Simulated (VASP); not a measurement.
# Run report: SbW$_{2}$, geometry relaxation (part 1 of 2)

System: SbW$_{2}$ (3 atoms in the cell).
Method: Kohn-Sham DFT of a periodic cell, optB88-vdW, VASP PAW PBE potentials, recommended, no spin polarisation (VASP 6.6.1).

The structure was built on a prototype by a generator; it need not be a known phase. It belongs to a series of runs on one base structure; here: xc = optB88-vdW.

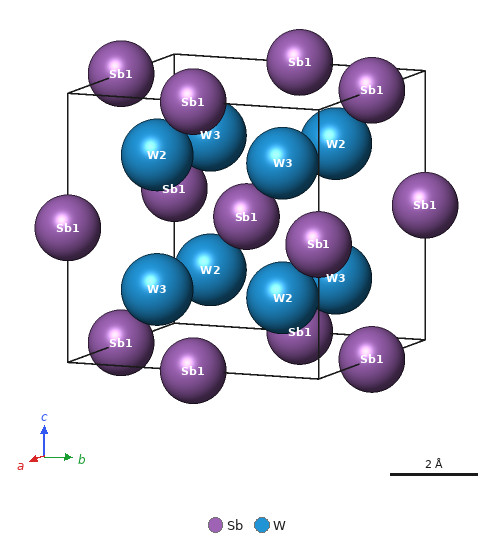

Fig. 1: The structure as given in the input (spheres-only view of the cell 4 times as large as that of the calculation, set on its symmetry axes, seen slightly off an axis; atoms are numbered from 1 in the order of the input).

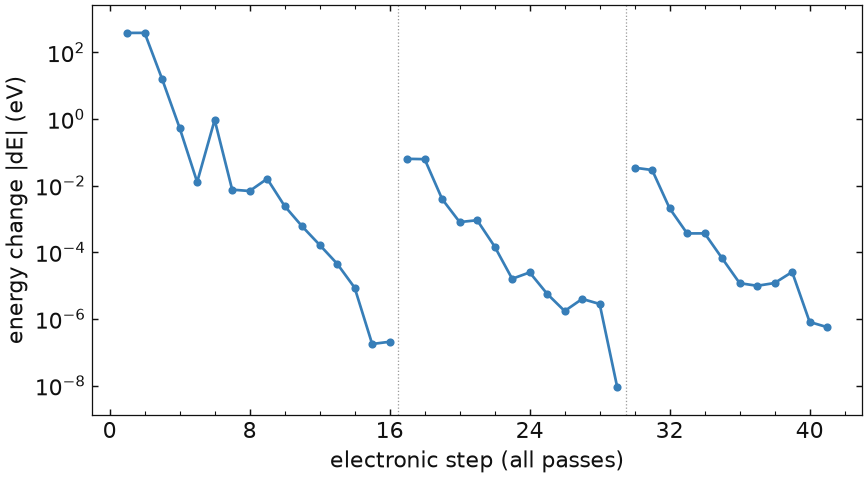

Fig. 2: Convergence of the self-consistent field: energy change |dE| against the electronic step. Each stretch between dotted lines is the SCF of one geometry step of a relaxation. The 3 ionic steps take 12 to 16 electronic steps each. The density is held fixed in the first few steps, and dE rises again when its update begins.

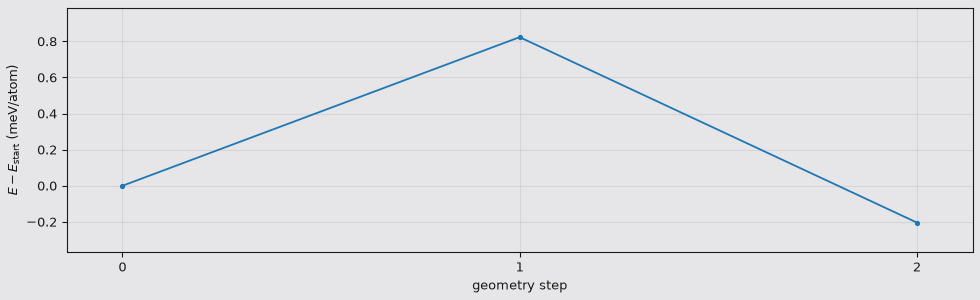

Fig. 3: Progress of the relaxation, step by step (steps are counted from 0). No atom moves by more than 0.005 Å relative to the cell. Over 2 geometry steps the energy falls by 0.2 meV per atom.

The input and output of the run follow.

INCAR:
```
SYSTEM = SbW2
  PREC = Accurate
  ENCUT = 600
  EDIFF = 1E-6
  ISMEAR = -1
  SIGMA = 0.05
  LREAL = .False.
  LASPH = .True.
  NELM = 100
  ALGO = Fast
  ISIF = 3
  LWAVE = .False.
  LCHARG = .False.
  GGA = BO
  LUSE_VDW = .True.
  AGGAC = 0.0
  PARAM1 = 0.1833333333
  PARAM2 = 0.22
  IBRION = 2
  NSW = 60
  EDIFFG = -0.02
```

KPOINTS:
```
regular mesh
0
Gamma
  7 7 7
  0 0 0
```

POSCAR:
```
SbW2
1.0
    0.0000000000      3.1330100000      3.1330100000
    3.1330100000      0.0000000000      3.1330100000
    3.1330100000      3.1330100000      0.0000000000
Sb W
1 2
Direct
    0.5000000000      0.5000000000      0.5000000000
    0.2500000000      0.2500000000      0.2500000000
    0.7500000000      0.7500000000      0.7500000000
```

Launch command:
```bash
mpirun -np 1 vasp_std > vasp.out
```

OSZICAR:
```
N       E                     dE             d eps       ncg     rms          rms(c)
DAV:   1     0.383006180089E+03    0.38301E+03   -0.20502E+04   832   0.186E+03
DAV:   2    -0.165326009952E+01   -0.38466E+03   -0.37822E+03   896   0.517E+02
DAV:   3    -0.173321671817E+02   -0.15679E+02   -0.14749E+02   996   0.969E+01
DAV:   4    -0.178685630410E+02   -0.53640E+00   -0.52173E+00  1112   0.166E+01
DAV:   5    -0.178813758354E+02   -0.12813E-01   -0.12784E-01  1016   0.196E+00    0.201E+01
RMM:   6    -0.169422908135E+02    0.93909E+00   -0.27443E+00   800   0.108E+01    0.803E+00
RMM:   7    -0.169498697589E+02   -0.75789E-02   -0.18661E+00   849   0.710E+00    0.128E+00
RMM:   8    -0.169429642903E+02    0.69055E-02   -0.49307E-01   802   0.477E+00    0.213E+00
RMM:   9    -0.169268813469E+02    0.16083E-01   -0.87475E-02   859   0.201E+00    0.119E-01
RMM:  10    -0.169293177832E+02   -0.24364E-02   -0.29391E-02   923   0.849E-01    0.300E-01
RMM:  11    -0.169287192032E+02    0.59858E-03   -0.41458E-03   859   0.426E-01    0.148E-01
RMM:  12    -0.169285527096E+02    0.16649E-03   -0.22642E-03   865   0.279E-01    0.302E-02
RMM:  13    -0.169285979968E+02   -0.45287E-04   -0.50512E-04  1026   0.128E-01    0.828E-03
RMM:  14    -0.169286066415E+02   -0.86447E-05   -0.94999E-05   909   0.489E-02    0.158E-02
RMM:  15    -0.169286068186E+02   -0.17718E-06   -0.19210E-05   831   0.266E-02    0.997E-03
RMM:  16    -0.169286066122E+02    0.20647E-06   -0.71362E-06   667   0.129E-02
   1 F= -.16928607E+02 E0= -.16910678E+02  d E =-.169286E+02
       N       E                     dE             d eps       ncg     rms          rms(c)
DAV:   1    -0.169924171768E+02   -0.63810E-01   -0.16224E+00   928   0.146E+01    0.248E+00
RMM:   2    -0.169300787282E+02    0.62338E-01   -0.17484E-01   808   0.335E+00    0.584E-01
RMM:   3    -0.169261351567E+02    0.39436E-02   -0.82285E-02   869   0.191E+00    0.577E-01
RMM:   4    -0.169269431607E+02   -0.80800E-03   -0.15853E-02   809   0.852E-01    0.365E-01
RMM:   5    -0.169260277376E+02    0.91542E-03   -0.60280E-03   853   0.610E-01    0.249E-02
RMM:   6    -0.169261765305E+02   -0.14879E-03   -0.15831E-03   978   0.251E-01    0.694E-02
RMM:   7    -0.169261605164E+02    0.16014E-04   -0.15892E-04   907   0.100E-01    0.492E-02
RMM:   8    -0.169261356029E+02    0.24914E-04   -0.11112E-04   814   0.773E-02    0.273E-02
RMM:   9    -0.169261412687E+02   -0.56659E-05   -0.10211E-04   841   0.630E-02    0.196E-02
RMM:  10    -0.169261429949E+02   -0.17262E-05   -0.16863E-05   908   0.264E-02    0.221E-02
RMM:  11    -0.169261390055E+02    0.39894E-05   -0.41069E-06   631   0.146E-02    0.135E-02
RMM:  12    -0.169261361943E+02    0.28112E-05   -0.13917E-05   801   0.203E-02    0.784E-03
RMM:  13    -0.169261361852E+02    0.91641E-08   -0.93144E-07   463   0.689E-03
   2 F= -.16926136E+02 E0= -.16907752E+02  d E =0.247043E-02
       N       E                     dE             d eps       ncg     rms          rms(c)
DAV:   1    -0.169606785670E+02   -0.34542E-01   -0.77257E-01   884   0.996E+00    0.178E+00
RMM:   2    -0.169312453327E+02    0.29433E-01   -0.81761E-02   808   0.231E+00    0.406E-01
RMM:   3    -0.169291690637E+02    0.20763E-02   -0.38082E-02   857   0.131E+00    0.414E-01
RMM:   4    -0.169295370671E+02   -0.36800E-03   -0.66426E-03   812   0.558E-01    0.238E-01
RMM:   5    -0.169291675802E+02    0.36949E-03   -0.26587E-03   855   0.404E-01    0.204E-02
RMM:   6    -0.169292334301E+02   -0.65850E-04   -0.72223E-04   978   0.171E-01    0.466E-02
RMM:   7    -0.169292215747E+02    0.11855E-04   -0.83924E-05   857   0.753E-02    0.192E-02
RMM:   8    -0.169292314493E+02   -0.98746E-05   -0.20699E-04   898   0.898E-02    0.379E-02
RMM:   9    -0.169292434250E+02   -0.11976E-04   -0.40785E-05   917   0.403E-02    0.488E-02
RMM:  10    -0.169292177632E+02    0.25662E-04   -0.10440E-04   971   0.665E-02    0.150E-02
RMM:  11    -0.169292185739E+02   -0.81074E-06   -0.24548E-05   746   0.266E-02    0.563E-03
RMM:  12    -0.169292180066E+02    0.56728E-06   -0.28331E-06   565   0.135E-02
   3 F= -.16929218E+02 E0= -.16911150E+02  d E =-.611394E-03
```

Parts of OUTCAR:
```
SYSTEM = SbW2
   PREC = Accurate
   ENCUT = 600
   EDIFF = 1E-6
   ISMEAR = -1
   LREAL = .False.
   LASPH = .True.
   NELM = 100
   ISIF = 3
   GGA = BO
   IBRION = 2
   NSW = 60
   EDIFFG = -0.02

 ion  position               nearest neighbor table
   1  0.500  0.500  0.500-   2 2.71   2 2.71   2 2.71   3 2.71   3 2.71   3 2.71   3 2.71   2 2.71

   2  0.250  0.250  0.250-   1 2.71   1 2.71   1 2.71   1 2.71   3 3.13   3 3.13   3 3.13   3 3.13
                             3 3.13   3 3.13
   3  0.750  0.750  0.750-   1 2.71   1 2.71   1 2.71   1 2.71   2 3.13   2 3.13   2 3.13   2 3.13
                             2 3.13   2 3.13

  LATTYP: Found a face centered cubic cell.
 ALAT       =     6.2660200000

  Lattice vectors:

 A1 = (   0.0000000000,   3.1330100000,   3.1330100000)
 A2 = (   3.1330100000,   0.0000000000,   3.1330100000)
 A3 = (   3.1330100000,   3.1330100000,   0.0000000000)

Analysis of symmetry for initial positions (statically):
=====================================================================
 Subroutine PRICEL returns:
 Original cell was already a primitive cell.

 Routine SETGRP: Setting up the symmetry group for a
 face centered cubic supercell.

 Subroutine GETGRP returns: Found 48 space group operations
 (whereof 48 operations were pure point group operations)
 out of a pool of 48 trial point group operations.

The static configuration has the point symmetry O_h .

Analysis of symmetry for dynamics (positions and initial velocities):
=====================================================================
 Subroutine PRICEL returns:
 Original cell was already a primitive cell.

 Routine SETGRP: Setting up the symmetry group for a
 face centered cubic supercell.

 Subroutine GETGRP returns: Found 48 space group operations
 (whereof 48 operations were pure point group operations)
 out of a pool of 48 trial point group operations.

The dynamic configuration has the point symmetry O_h .

 Subroutine INISYM returns: Found 48 space group operations
 (whereof 48 operations are pure point group operations),
 and found     1 'primitive' translations

----------------------------------------------------------------------------------------

                                     Primitive cell

  volume of cell :      61.5057

  direct lattice vectors                    reciprocal lattice vectors
     0.000000000  3.133010000  3.133010000    -0.159590937  0.159590937  0.159590937
     3.133010000  0.000000000  3.133010000     0.159590937 -0.159590937  0.159590937
     3.133010000  3.133010000  0.000000000     0.159590937  0.159590937 -0.159590937

  length of vectors
     4.430745233  4.430745233  4.430745233     0.276419610  0.276419610  0.276419610

  position of ions in fractional coordinates (direct lattice)
     0.500000000  0.500000000  0.500000000
     0.250000000  0.250000000  0.250000000
     0.750000000  0.750000000  0.750000000

  ion indices of the primitive-cell ions
   primitive index   ion index
                 1           1
                 2           2
                 3           3

----------------------------------------------------------------------------------------

 KPOINTS: regular mesh

Automatic generation of k-mesh.
 Grid dimensions read from file:
 generate k-points for:    7    7    7

 Generating k-lattice:

  Cartesian coordinates                     Fractional coordinates (reciprocal lattice)
    -0.022798705  0.022798705  0.022798705     0.142857143  0.000000000  0.000000000
     0.022798705 -0.022798705  0.022798705     0.000000000  0.142857143  0.000000000
     0.022798705  0.022798705 -0.022798705     0.000000000  0.000000000  0.142857143

  Length of vectors
     0.039488516  0.039488516  0.039488516

  Shift w.r.t. Gamma in fractional coordinates (k-lattice)
     0.000000000  0.000000000  0.000000000

 Subroutine IBZKPT returns following result:
 ===========================================

 Found     20 irreducible k-points:

 Following reciprocal coordinates:
            Coordinates               Weight
  0.000000  0.000000  0.000000      1.000000
  0.142857  0.000000  0.000000      8.000000
  0.285714  0.000000  0.000000      8.000000
  0.428571  0.000000  0.000000      8.000000
  0.142857  0.142857  0.000000      6.000000
  0.285714  0.142857  0.000000     24.000000
  0.428571  0.142857  0.000000     24.000000
 -0.428571  0.142857  0.000000     24.000000
 -0.285714  0.142857  0.000000     24.000000
 -0.142857  0.142857  0.000000     12.000000
  0.285714  0.285714  0.000000      6.000000
  0.428571  0.285714  0.000000     24.000000
 -0.428571  0.285714  0.000000     24.000000
 -0.285714  0.285714  0.000000     12.000000
  0.428571  0.428571  0.000000      6.000000
 -0.428571  0.428571  0.000000     12.000000
  0.428571  0.285714  0.142857     24.000000
 -0.428571  0.285714  0.142857     48.000000
 -0.428571  0.428571  0.142857     24.000000
 -0.285714  0.428571  0.142857     24.000000
   k-points           NKPTS =     20   k-points in BZ     NKDIM =     20   number of bands    NBANDS=     20
   number of dos      NEDOS =    301   number of ions     NIONS =      3
   total plane-waves  NPLWV =  46656
   dimension x,y,z NGX =    36 NGY =   36 NGZ =   36
   dimension x,y,z NGXF=    72 NGYF=   72 NGZF=   72
   ions per type =               1   2
   NGX,Y,Z   is equivalent  to a cutoff of  13.51, 13.51, 13.51 a.u.
   NGXF,Y,Z  is equivalent  to a cutoff of  27.02, 27.02, 27.02 a.u.
 SYSTEM =  SbW2
   PREC   = accura    normal or accurate (medium, high low for compatibility)
   ISTART =      0    job   : 0-new  1-cont  2-samecut
   ICHARG =      2    charge: 1-file 2-atom 10-const
   ISPIN  =      1    spin polarized calculation?
   LNONCOLLINEAR =      F non collinear calculations
   LSORBIT =      F    spin-orbit coupling
   LASPH  =      T    aspherical Exc in radial PAW
   ENCUT  =  600.0 eV  44.10 Ry    6.64 a.u.   8.85  8.85  8.85*2*pi/ulx,y,z
   NELM   =    100;   NELMIN=  2; NELMDL= -5     # of ELM steps
   EDIFF  = 0.1E-05   stopping-criterion for ELM
   LREAL  =      F    real-space projection
   EDIFFG = -.2E-01   stopping-criterion for IOM
   NSW    =     60    number of steps for IOM
   IBRION =      2    ionic relax: 0-MD 1-quasi-New 2-CG
   NFREE  =      1    steps in history (QN), initial steepest desc. (CG)
   ISIF   =      3    stress and relaxation
   ISYM   =      2    0-nonsym 1-usesym 2-fastsym
   POTIM  = 0.5000    time-step for ionic-motion
   TEBEG  =    0.0;   TEEND  =   0.0 temperature during run
   PSTRESS=    0.0 pullay stress
   NELECT =      33.0000    total number of electrons
   NUPDOWN=      -1.0000    fix difference up-down
   EMIN   =  10.00;   EMAX   =-10.00  energy-range for DOS
   EFERMI =   0.00;   METHOD = LEGACY
   ISMEAR =    -1;   SIGMA  =   0.05  broadening in eV -4-tet -1-fermi 0-gaus
   EFERMI_NEDOS =   21; number of points for ismear=-14 and -15
   IALGO  =     68    algorithm
   IMIX   =      4    mixing-type and parameters
     AMIX     =   0.40;   BMIX     =  1.00
     AMIX_MAG =   1.60;   BMIX_MAG =  1.00
  volume/ion in A,a.u.               =      20.50       138.35
  Fermi-wavevector in a.u.,A,eV,Ry     =   1.330274  2.513853 24.077255  1.769628
  Thomas-Fermi vector in A             =   2.459373
   LORBIT       =      0    0 simple, 1 ext, 2 COOP (PROOUT), +10 PAW based schemes
   GGA     = BO    functional components
   LHFCALC =     F    Hartree Fock is set to
   AEXX    =    0.0000 exact exchange contribution
   IVDW_NL    =     1    kernel type
   BPARAM     = 6.3000
   IVDW    =     0    specifies the selected vdW correction
   LEPSILON=     F    determine dielectric tensor
   LRPA    =     F    only Hartree local field effects (RPA)
 conjugate gradient relaxation of ions
 non-spin polarized calculation
 RMM-DIIS sequential band-by-band and
  energy-cutoff  :      600.00
  volume of cell :       61.51
 maximum number of plane-waves:      2085
   NGX = 17   NGY = 17   NGZ = 17

--------------------------------------- Ionic step        1  -------------------------------------------

 number of electron      33.0000001 magnetization

 Free energy of the ion-electron system (eV)
  ---------------------------------------------------
  Ewald energy   TEWEN  =     -2945.67881290
  -Hartree energ DENC   =      -788.56939691
  -exchange      EXHF   =         0.00000000
  -V(xc)+E(xc)   XCENC  =        65.32732062
  PAW double counting   =      4612.72786792    -4521.11812753
  entropy T*S    EENTRO =        -0.03585806
  eigenvalues    EBANDS =      -514.68021850
  Solvation  Ediel_sol  =         0.00000000
  ext. energy  EPLUGINS =         0.00000000
  ---------------------------------------------------
  free energy    TOTEN  =       -16.92860661 eV

  energy without entropy =      -16.89274855  energy(sigma->0) =      -16.91067758

------------------------ aborting loop because EDIFF is reached ----------------------------------------
```

(Continued in part 2 of 2.)

Run time: the optB88-vdW cell relaxation behind this (3 atoms in its input) needed 3 min of wall time on one MPI rank of Intel Xeon 6975P-C (Granite Rapids). The host was shared with other jobs, which can slow a run.

A closer look at the VASP input:

The output of the VASP run above holds a warning:

```
Your highest band is occupied at some k-points! Unless you are
performing a calculation for an insulator or semiconductor, without
unoccupied bands, you have included TOO FEW BANDS!! Please increase
the parameter NBANDS in file INCAR to ensure that the highest band
is unoccupied at all k-points. It is always recommended to include
a few unoccupied bands to accelerate the convergence of
molecular-dynamics runs (even for insulators or semiconductors),
since the presence of unoccupied bands improves wavefunction
prediction and helps to suppress 'band-crossings'.
```

With 20 bands the highest one wasn't always empty. A run without an empty band can't tell whether further states should be occupied, and if they should, its results are off.

The run was repeated with this line in the INCAR, and nothing else changed:

```
NBANDS = 28
```

The warning no longer appears.

|  | first run | second run |
| --- | --- | --- |
| energy per atom, σ → 0 (eV) | -5.6370 | -5.6370 |

Here the values hardly move, which could only be known by checking.

Both runs used VASP 6.6.1, the later one in a build with local bug fixes. The second took 14 min on one core of an Intel Xeon 6975P-C, on a shared host.
